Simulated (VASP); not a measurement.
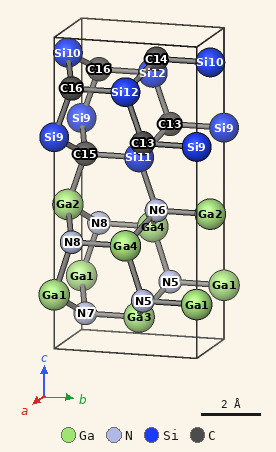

Starting structure of an interface cell of composition GaSiCN. A ball-and-stick model of the cell of the calculation, seen slightly off an axis.

The run lets the atoms and part of the cell move.

Level of theory: Kohn-Sham DFT of a periodic cell, LDA, VASP PAW LDA potentials, recommended in VASP.

Input
```
ALGO = Normal
EDIFF = 1E-6
EDIFFG = -0.02
ENCUT = 220
IBRION = 2
ISIF = 3
ISMEAR = 0
KPAR = 2
LASPH = T
LATTICE_CONSTRAINTS = .FALSE. .FALSE. .TRUE.
LCHARG = F
LREAL = F
LWAVE = F
NELM = 60
NSW = 40
PREC = Accurate
SIGMA = 0.05
```

Run as
```bash
cat potpaw_LDA.64/Ga_d/POTCAR potpaw_LDA.64/N/POTCAR potpaw_LDA.64/Si/POTCAR potpaw_LDA.64/C/POTCAR > POTCAR
mpirun -np 8 vasp_std > vasp.out
```

The structure:
```xyz
16
Lattice="3.1405 0.0000 0.0000 0.0000 5.0875 0.0000 0.0000 0.0000 10.8831" Properties=species:S:1:pos:R:3 pbc="T T T"
Ga    0.0000    0.0000    1.8823
Ga    1.5702    0.0000    4.7057
Ga    1.5702    2.5438    0.9411
Ga    0.0000    2.5438    3.7646
N     0.0000    3.1644    1.8823
N     1.5702    3.1644    4.7057
N     1.5702    0.6207    0.9411
N     0.0000    0.6207    3.7646
Si    0.0000    0.0000    7.3923
Si    1.5702    0.0000   10.0104
Si    1.5702    2.5438    6.5195
Si    0.0000    2.5438    9.1377
C     0.0000    3.1644    7.3923
C     1.5702    3.1644   10.0104
C     1.5702    0.6207    6.5195
C     0.0000    0.6207    9.1377
```

Where does the relaxation end?

The energy falls by 3.775 eV per cell of the calculation in 25 geometry steps. The largest force component goes from 1.7 to 0.0062 eV/Å. The pressure goes from −59.69 to −30.17 GPa. The largest moves relative to the cell, 0.18 Å, are those of C13 and C16. C16 goes along [0 2 1]. Largest moves by element: C 0.18 Å, Ga 0.14 Å, N 0.09 Å, Si 0.08 Å. The drawn cell changes as follows: a unchanged at 3.140 Å, b unchanged at 5.088 Å, c 10.883 → 9.855 Å (−9.4 %); the volume changes by −9.4 %. Some distances before and after: N6–Si11 1.917 → 1.736 Å, Ga1–N8 1.982 → 1.845 Å, Si10–C14 1.923 → 1.847 Å, Si12–C14 1.901 → 1.842 Å. Bond angles that change, for instance: Ga2–C15–Si9 109.2° → 101.3°, Si9–C16–Si10 108.9° → 102.0°, N6–Ga2–C15 108.9° → 115.6°. At step 1 the optimiser overshot: the energy rose above the start, and later steps came back.

History of the run:

```tsv
step	E − E(0), meV/atom	largest force component, eV/Å	pressure, GPa	volume, Å³/atom
0	0.00	1.6784	-59.69	10.868
1	489.05	11.8866	41.45	8.654
2	-185.98	2.5890	-36.23	10.093
3	-189.58	2.7230	-33.01	10.004
4	-189.76	2.7681	-31.98	9.975
5	-202.78	2.0759	-28.19	9.794
6	-224.01	0.8186	-30.71	9.880
7	-226.88	0.9470	-31.73	9.891
8	-228.12	0.4504	-31.43	9.887
9	-230.22	0.3285	-29.57	9.835
10	-230.23	0.3470	-29.39	9.831
11	-231.82	0.2422	-30.09	9.848
12	-231.97	0.2599	-30.38	9.856
13	-233.27	0.2477	-30.70	9.862
14	-233.40	0.3056	-30.84	9.865
15	-234.41	0.2316	-30.45	9.853
16	-234.97	0.3304	-29.74	9.836
17	-235.67	0.1925	-30.41	9.851
18	-235.70	0.1602	-30.58	9.855
19	-235.91	0.0520	-30.30	9.846
20	-235.91	0.0607	-30.26	9.844
21	-235.95	0.0363	-30.09	9.839
22	-235.95	0.0497	-30.04	9.838
23	-235.97	0.0232	-30.18	9.841
24	-235.97	0.0203	-30.17	9.841
25	-235.97	0.0062	-30.17	9.841
```

The end point in the same view:

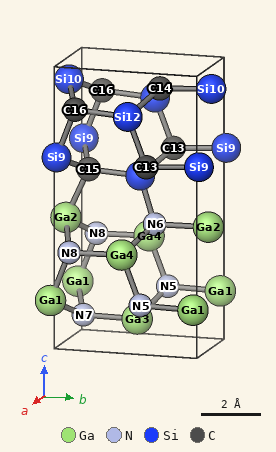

Run time: the LDA cell relaxation behind this (16 atoms in its input) took 90 s on 8 MPI ranks of Intel Xeon Platinum 8259CL (Skylake/Cascade Lake). The host was shared, so the time is rough.

Follow-up:

There is a fault in the input of the VASP run above. ENCUT = 220 eV lies below the default cutoff (ENMAX) of the N potential. An incomplete basis shows most in the stress, where it acts as a false pressure (Pulay stress), and so also in a relaxed cell. The usual choice for stresses is about 1.3 times the largest ENMAX.

The run was repeated with this line in the INCAR, all else as before:

```
ENCUT = 520
```

|  | first run | second run |
| --- | --- | --- |
| relaxed volume per atom (Å³) | 9.84 | 10.68 |
| relaxed length of the third cell vector (Å) | 9.855 | 10.695 |
| gap on the k mesh (eV) | 2.36 | 2.92 |

With the change the relaxed volume per atom grows by 0.84 Å³ (8.5 %) and the gap rises by 0.56 eV. As far as this setting goes, the second run's values are the better ones. The other settings and the input cell are as before, and weren't tested. The table's cell vectors are those of the input file, which needn't be the axes named or drawn above. Both runs hold part of the cell fixed (LATTICE_CONSTRAINTS).

Both runs used VASP 6.6.1, the later one in a build with local bug fixes that don't change this comparison. The second took 9.3 min on one core of an Intel Xeon Platinum 8259CL, on a shared host.
